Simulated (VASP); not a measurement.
**CdS: Born-charge calculation (part 2 of 2)**

The same run, continued: CdS (F-43m, 2 atoms in the cell); Kohn-Sham DFT of a periodic cell, PBE, VASP PAW PBE potentials, recommended, no spin polarisation (VASP 6.6.1); cutoff 200 eV, 10×10×10 k-mesh, Gaussian smearing of 0.02 eV. The structure derives from an entry of the Crystallography Open Database.

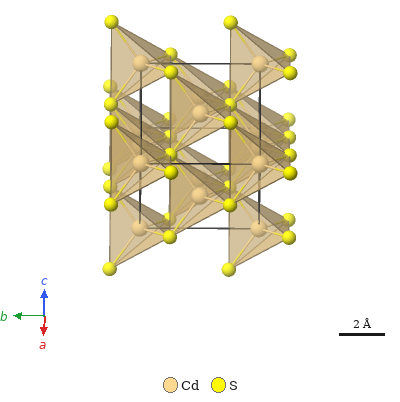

**Figure 1.** The structure (polyhedral view of the cell 4 times as large as that of the calculation, set on its symmetry axes, seen at an oblique angle; polyhedra are completed across the faces of the cell). An atom can appear more than once, as a periodic image.

Parts of OUTCAR, continued
```
 k-point    24 :       0.4000    0.3000    0.0000
  band No.  band energies     occupation
      1      -9.5566      2.00000
      2      -5.1459      2.00000
      3      -4.9241      2.00000
      4      -4.8677      2.00000
      5      -4.2881      2.00000
      6      -4.2222      2.00000
      7      -0.0141      2.00000
      8       1.6303      2.00000
      9       1.8418      2.00000
     10       7.9290      0.00000
     11       9.2546      0.00000
     12      13.0019      0.00000
     13      14.1696      0.00000

 [... further k-points ...]

  FORCE on cell =-STRESS in cart. coord.  units (eV):
  Direction    XX          YY          ZZ          XY          YZ          ZX
  --------------------------------------------------------------------------------------
  -------------------------------------------------------------------------------------
  Total       -6.6503126     -6.6503126     -6.6503126     -0.0000000      0.0000000      0.0000000
  in kB     -286.7120903   -286.7120903   -286.7120903     -0.0000000      0.0000000      0.0000000
  external PRESSURE =    -286.7120903 kB  Pullay stress =       0.0000000 kB

 VOLUME and BASIS-vectors are now :
 -----------------------------------------------------------------------------
  energy-cutoff  :      200.00
  volume of cell :       37.16
      direct lattice vectors                 reciprocal lattice vectors
     0.000000000  2.648655935  2.648655935    -0.188774991  0.188774991  0.188774991
     2.648655935  0.000000000  2.648655935     0.188774991 -0.188774991  0.188774991
     2.648655935  2.648655935  0.000000000     0.188774991  0.188774991 -0.188774991

 POSITION                                       TOTAL-FORCE (eV/Angst)
 -----------------------------------------------------------------------------------
      0.00000      0.00000      0.00000        -0.000000     -0.000000      0.000000
      1.32433      1.32433      1.32433         0.000000      0.000000     -0.000000
 -----------------------------------------------------------------------------------
    total drift:                               -0.000010     -0.000010     -0.000011

  FREE ENERGIE OF THE ION-ELECTRON SYSTEM (eV)
  ---------------------------------------------------
  free  energy   TOTEN  =        -4.1368082486 eV

  energy  without entropy=       -4.1368082486  energy(sigma->0) =       -4.13680825

 HEAD OF MICROSCOPIC STATIC DIELECTRIC TENSOR (INDEPENDENT PARTICLE, excluding Hartree and local field effects)
 ------------------------------------------------------
           6.489695     0.000000    -0.000000
          -0.000000     6.489695     0.000000
           0.000000     0.000000     6.489695
 ------------------------------------------------------

 Free energy of the ion-electron system (eV)
  ---------------------------------------------------
  ---------------------------------------------------
  free energy    TOTEN  =        -0.56111844 eV

  energy without entropy =       -0.56111844

------------------------ aborting loop because EDIFF is reached ----------------------------------------

--------------------------------------- Ionic step        2  -------------------------------------------

------------------------ aborting loop because EDIFF is reached ----------------------------------------

--------------------------------------- Ionic step        3  -------------------------------------------

------------------------ aborting loop because EDIFF is reached ----------------------------------------

 PIEZOELECTRIC TENSOR FIELD DIRECTION 3  (e Angst)
 -----------------------------------------------------------------------------
    -0.00111 -1.22674  0.00000           ( -0.00000  0.03370  0.00000)
    -1.22674 -0.00111  0.00000           (  0.03370 -0.00000  0.00000)
     0.00000  0.00000 -0.00016           (  0.00000  0.00000 -0.00000)

 PIEZOELECTRIC TENSOR FIELD DIRECTION 3  (C/m^2)
 -----------------------------------------------------------------------------
    -0.00048 -0.52888  0.00000
    -0.52888 -0.00048  0.00000
     0.00000  0.00000 -0.00007

--------------------------------------- Ionic step        4  -------------------------------------------

------------------------ aborting loop because EDIFF is reached ----------------------------------------

[... ionic steps 5 to 6 ...]

--------------------------------------- Ionic step        7  -------------------------------------------

 Free energy of the ion-electron system (eV)
  ---------------------------------------------------
  ---------------------------------------------------
  free energy    TOTEN  =        -0.10771934 eV

  energy without entropy =       -0.10771934

------------------------ aborting loop because EDIFF is reached ----------------------------------------

 INTERNAL STRAIN TENSOR  FOR ION    2  DIRECTION 1   (eV/Angst):
 -----------------------------------------------------------------------------
     0.00648  0.00000  0.00000
     0.00000  0.00025-24.51421
     0.00000-24.51421  0.00025

 MACROSCOPIC STATIC DIELECTRIC TENSOR (including local field effects in DFT)
 ------------------------------------------------------
           6.121357     0.000000    -0.000000
           0.000000     6.121357    -0.000000
          -0.000000     0.000000     6.121357
 ------------------------------------------------------

 PIEZOELECTRIC TENSOR (including local field effects)  for field in x, y, z        (e  Angst)
          XX          YY          ZZ          XY          YZ          ZX
  --------------------------------------------------------------------------------
  x    -0.00000     0.00000     0.00000     0.00000    -1.24099     0.00000
  y     0.00000     0.00000     0.00000     0.00000    -0.00000    -1.24099
  z     0.00000    -0.00000     0.00000    -1.24099     0.00000     0.00000

 PIEZOELECTRIC TENSOR (including local field effects)  for field in x, y, z        (C/m^2)
          XX          YY          ZZ          XY          YZ          ZX
  --------------------------------------------------------------------------------
  x    -0.00000     0.00000     0.00000     0.00000    -0.53502     0.00000
  y     0.00000     0.00000     0.00000     0.00000    -0.00000    -0.53502
  z     0.00000    -0.00000     0.00000    -0.53502     0.00000     0.00000

 BORN EFFECTIVE CHARGES (including local field effects) (in |e|, cummulative output)
 ---------------------------------------------------------------------------------
 ion    1
    1     1.89088    -0.00000    -0.00000
    2    -0.00000     1.89088    -0.00000
    3    -0.00000     0.00000     1.89088
 ion    2
    1    -1.89088     0.00000     0.00000
    2     0.00000    -1.89088     0.00000
    3     0.00000    -0.00000    -1.89088

 INTERNAL STRAIN TENSOR FOR ION    2 for displacements in x,y,z  (eV/Angst):
          X           Y           Z          XY          YZ          ZX
  --------------------------------------------------------------------------------
  x     0.00000     0.00000     0.00000     0.00000   -24.51421     0.00000
  y     0.00000     0.00000     0.00000     0.00000     0.00000   -24.51421
  z     0.00000     0.00000     0.00000   -24.51421     0.00000     0.00000

 SECOND DERIVATIVES (NOT SYMMETRIZED)
 ------------------------------------
               1X          1Y          1Z          2X          2Y          2Z
  1X   -13.960710    0.000000    0.000000   13.960710    0.000000    0.000000
  1Y     0.000000  -13.960710    0.000000    0.000000   13.960710    0.000000
  1Z     0.000000    0.000000  -13.960710    0.000000    0.000000   13.960710
  2X    14.002104    0.000000    0.000000  -14.002104    0.000000    0.000000
  2Y     0.000000   14.002104    0.000000    0.000000  -14.002104    0.000000
  2Z     0.000000    0.000000   14.002104    0.000000    0.000000  -14.002104

 Eigenvectors and eigenvalues of the dynamical matrix
 ----------------------------------------------------

   1 f  =   11.707859 THz    73.562649 2PiTHz  390.532148 cm-1    48.419793 meV
             X         Y         Z           dx          dy          dz
      0.000000  0.000000  0.000000     0.470569   -0.000000   -0.000000
      1.324328  1.324328  1.324328    -0.882363    0.000000   -0.000000

   2 f  =   11.707859 THz    73.562649 2PiTHz  390.532148 cm-1    48.419793 meV
             X         Y         Z           dx          dy          dz
      0.000000  0.000000  0.000000     0.000000    0.000000   -0.470569
      1.324328  1.324328  1.324328     0.000000   -0.000000    0.882363

   3 f  =   11.707859 THz    73.562649 2PiTHz  390.532148 cm-1    48.419793 meV
             X         Y         Z           dx          dy          dz
      0.000000  0.000000  0.000000    -0.000000   -0.470569   -0.000000
      1.324328  1.324328  1.324328     0.000000    0.882363    0.000000

   4 f/i=    0.007196 THz     0.045215 2PiTHz    0.240041 cm-1     0.029761 meV
             X         Y         Z           dx          dy          dz
      0.000000  0.000000  0.000000     0.013213   -0.474613    0.743729
      1.324328  1.324328  1.324328     0.007046   -0.253113    0.396634

   5 f/i=    0.007196 THz     0.045215 2PiTHz    0.240041 cm-1     0.029761 meV
             X         Y         Z           dx          dy          dz
      0.000000  0.000000  0.000000     0.394762    0.668382    0.419517
      1.324328  1.324328  1.324328     0.210528    0.356451    0.223730

   6 f/i=    0.007196 THz     0.045215 2PiTHz    0.240041 cm-1     0.029761 meV
             X         Y         Z           dx          dy          dz
      0.000000  0.000000  0.000000     0.789021   -0.326456   -0.222346
      1.324328  1.324328  1.324328     0.420788   -0.174101   -0.118578

--------------------------------------------------------------------------------------------------------

 MACROSCOPIC STATIC DIELECTRIC TENSOR IONIC CONTRIBUTION
 ------------------------------------------------------
           1.245195    -0.000000    -0.000000
          -0.000000     1.245195     0.000000
          -0.000000     0.000000     1.245195
 ------------------------------------------------------

 ELASTIC MODULI CONTR FROM IONIC RELAXATION (kBar)
 Direction    XX          YY          ZZ          XY          YZ          ZX
 --------------------------------------------------------------------------------
 XX          -0.0000      0.0000      0.0000      0.0000      0.0000      0.0000
 YY           0.0000     -0.0000      0.0000      0.0000      0.0000     -0.0000
 ZZ           0.0000      0.0000     -0.0000      0.0000      0.0000      0.0000
 XY           0.0000      0.0000      0.0000  -1858.3457      0.0000      0.0000
 YZ           0.0000      0.0000      0.0000      0.0000  -1858.3457      0.0000
 ZX           0.0000     -0.0000      0.0000      0.0000      0.0000  -1858.3457
 --------------------------------------------------------------------------------

 PIEZOELECTRIC TENSOR IONIC CONTR  for field in x, y, z        (C/m^2)
          XX          YY          ZZ          XY          YZ          ZX
  --------------------------------------------------------------------------------
  x    -0.00000    -0.00000     0.00000    -0.00000     1.43138    -0.00000
  y     0.00000     0.00000     0.00000    -0.00000    -0.00000     1.43138
  z     0.00000     0.00000    -0.00000     1.43138    -0.00000     0.00000
```

CONTCAR
```
CdS
   1.00000000000000
     0.0000000000000000    2.6486559350999999    2.6486559350999999
     2.6486559350999999    0.0000000000000000    2.6486559350999999
     2.6486559350999999    2.6486559350999999    0.0000000000000000
  Cd              S
     1     1
Direct
     0.0000000000000000    0.0000000000000000    0.0000000000000000
     0.2500000000000000    0.2500000000000000    0.2500000000000000

  0.00000000E+00  0.00000000E+00  0.00000000E+00
  0.00000000E+00  0.00000000E+00  0.00000000E+00
```

This output came from the following input.

INCAR
```
SYSTEM = CdS
  PREC = Accurate
  ENCUT = 200
  EDIFF = 1E-8
  ISMEAR = 0
  SIGMA = 0.02
  LREAL = .FALSE.
  LASPH = .TRUE.
  NELM = 60
  ALGO = Fast
  ISIF = 2
  LWAVE = .FALSE.
  LCHARG = .FALSE.
  GGA = PE
  LEPSILON = .TRUE.
  IBRION = 8
  NSW = 1
```

KPOINTS
```
Automatic mesh
0
G
  10 10 10
  0 0 0
```

POSCAR
```
CdS                                     
1.0
   -0.0000000000      2.6486559351      2.6486559351
    2.6486559351     -0.0000000000      2.6486559351
    2.6486559351      2.6486559351     -0.0000000000
  Cd              S             
     1     1
Direct
     0.0000000000000000    0.0000000000000000    0.0000000000000000
     0.2500000000000000    0.2500000000000000    0.2500000000000000
```

Run as:
```bash
cat potpaw_PBE.64/Cd/POTCAR potpaw_PBE.64/S/POTCAR > POTCAR
mpirun -np 1 vasp_std > vasp.out
```

Key numbers

```tsv
quantity	value
outcome	converged
space group (tolerance 0.01 Å)	F-43m (216)
electrons treated	18
gap on the k-point mesh	1.78 eV
ε∞ (xx, yy, zz)	6.12, 6.12, 6.12
hardware	1 thread of Intel Xeon (Sapphire Rapids), 256 GiB of memory available, shared host
wall time	1.8 min
peak memory	0.16 GiB
```

A closer look at the VASP input:

A setting needs another look in the VASP run above. ENCUT = 200 eV lies below the default cutoff (ENMAX) of the Cd potential. An incomplete basis shows most in the stress, where it acts as a false pressure (Pulay stress), and so also in a relaxed cell. The usual choice for stresses is about 1.3 times the largest ENMAX.

So the calculation was run again with this line in the INCAR, and nothing else changed:

```
ENCUT = 360
```

|  | first run | second run |
| --- | --- | --- |
| gap on the k mesh (eV) | 1.78 | 1.69 |
| electronic dielectric constant, mean of the diagonal | 6.12 | 6.22 |
| largest Born charge in size, mean of the diagonal (e) | 1.89 | 1.82 |
| lowest mode of the calculated cell (cm⁻¹) | 0 | 0 |
| highest mode of the calculated cell (cm⁻¹) | 391 | 379 |

With the change the largest Born charge falls by 0.07 e and the gap falls by 0.09 eV. As far as this setting goes, the second run's values are the better ones. The other settings and the input cell are as before, and weren't tested.

Both runs used VASP 6.6.1, the later one in a build with local bug fixes that don't change this comparison. The second took 172 s on one core of an Intel Xeon 6975P-C, on a shared host.
